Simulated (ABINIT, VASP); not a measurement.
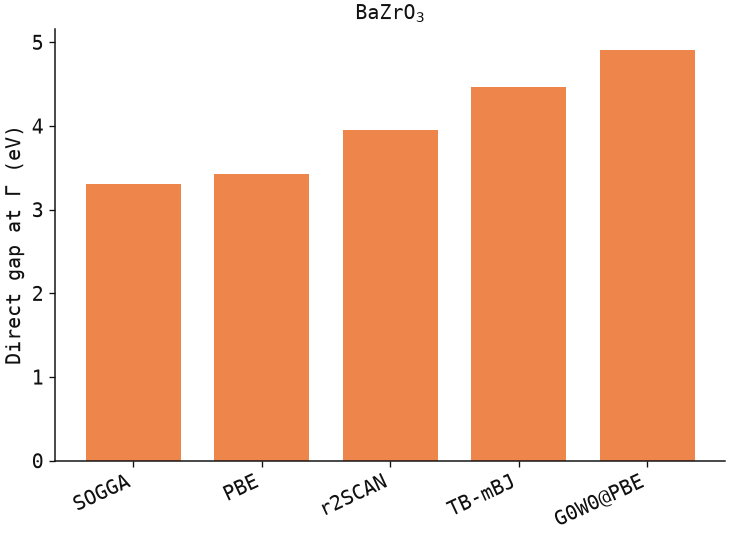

Direct gap at Γ, by several methods on one cell of cubic perovskite-type BaZrO3, space group Pm-3m, 5 atoms in the cell; cubic a = 4.191 Å. All runs are without spin-orbit coupling and carry no moments. The cell is at 4 GPa in PBE. The smallest gap is indirect or lies off these points.

How do the methods rank at Γ?

From low to high: SOGGA 3.30, PBE 3.42, r2SCAN 3.95, TB-mBJ 4.46, G0W0@PBE 4.91 eV.

| method | program | Γ (eV) |
| --- | --- | --- |
| SOGGA | ABINIT | 3.30 |
| PBE | ABINIT | 3.42 |
| r2SCAN | ABINIT | 3.95 |
| TB-mBJ | ABINIT | 4.46 |
| G0W0@PBE | VASP | 4.91 |

Settings. SOGGA: JTH PAW PBE v2.0, 6×6×6 k mesh, 626 eV cutoff, Fermi-Dirac smearing of 0.05 eV (ABINIT 10.8.3 (patched build)). PBE: JTH PAW PBE v2.0, 8×8×8 k mesh, 626 eV cutoff, Fermi-Dirac smearing of 0.05 eV (ABINIT 10.8.3 (patched build)). r2SCAN: JTH PAW PBE v2.0, 6×6×6 k mesh, 762 eV cutoff, Fermi-Dirac smearing of 0.05 eV (ABINIT). TB-mBJ: JTH PAW LDA v2.0, 5×5×5 k mesh, 762 eV cutoff, Fermi-Dirac smearing of 0.05 eV (ABINIT). G0W0@PBE: PBE, VASP PAW PBE potentials, release 64 (Ba_sv_GW, Zr_sv_GW, O_GW), 4×4×4 k mesh, 500 eV cutoff, Gaussian smearing of 0.01 eV (VASP 6.6.1), G0W0 with GW iterations 1, cutoff of the response function 150 eV, frequency points 50 and empty bands 307.

These are five of the 16 methods that were run on this cell. The runs come from different programs and meshes, which adds differences of its own. SOGGA, r2SCAN and TB-mBJ: the PAW data sets were made with another functional. LDA, GGA and most meta-GGA functionals understate gaps. TB-mBJ: the constant c of TB-mBJ comes from the pseudo density here, which moves gaps by up to 0.3 eV between sets of potentials. G0W0@PBE: screening cutoff and mesh are small and nothing is extrapolated, so the quasiparticle values aren't converged. Over all k points computed the smallest gap is 3.09 eV in SOGGA (mesh alone), 3.20 eV in PBE (mesh alone), 3.71 eV in r2SCAN (mesh alone), 4.15 eV in TB-mBJ and 4.68 eV in G0W0@PBE (mesh alone). The GW values are at finite bands, cutoffs and mesh, short of the basis limit.

Wall times: PBE single point in ABINIT, 76 s on one thread; SOGGA band structure in ABINIT, 2.5 min on one thread; r2SCAN band structure in ABINIT, 6 min on one thread; TB-mBJ band structure in ABINIT, 8.8 min on one thread. They ran on various Arm Neoverse and Intel Xeon processors. The times give a sense of scale, and aren't a controlled comparison. The hosts were shared with other jobs.

Follow-up:

A setting needs another look in the VASP run above. The frequency grid, with NOMEGA = 50 and OMEGAMAX left to VASP, is too coarse. By default VASP stretches the grid to reach the deepest valence level, and Zr_sv_GW holds deep semicore states, so few points are left for the transitions near the gap.

So the calculation was run again with these lines in the INCAR, all else as before:

```
NOMEGA = 96
OMEGAMAX = 30
```

A third run, with NOMEGA = 192, tests whether that is enough.

|  | first run | second run | third run |
| --- | --- | --- | --- |
| quasiparticle gap (eV) | 4.68 | 4.62 | 4.61 |
| least direct quasiparticle gap (eV) | 4.91 | 4.85 | 4.84 |

The coarse grid made the gap 0.06 eV wider than the second run's. Refining further moves it by only 0.01 eV, so about 4.61 eV is the value to keep from these settings. The k mesh, the bands and the response cutoff are unchanged, so this says nothing about their convergence.

All runs used VASP 6.6.1, the later ones in a build with local bug fixes that don't change this comparison.

The programs were launched with these commands:

- ABINIT: `abinit run.abi > log 2>&1`
- VASP: `mpirun -np 4 vasp_std > vasp.out`
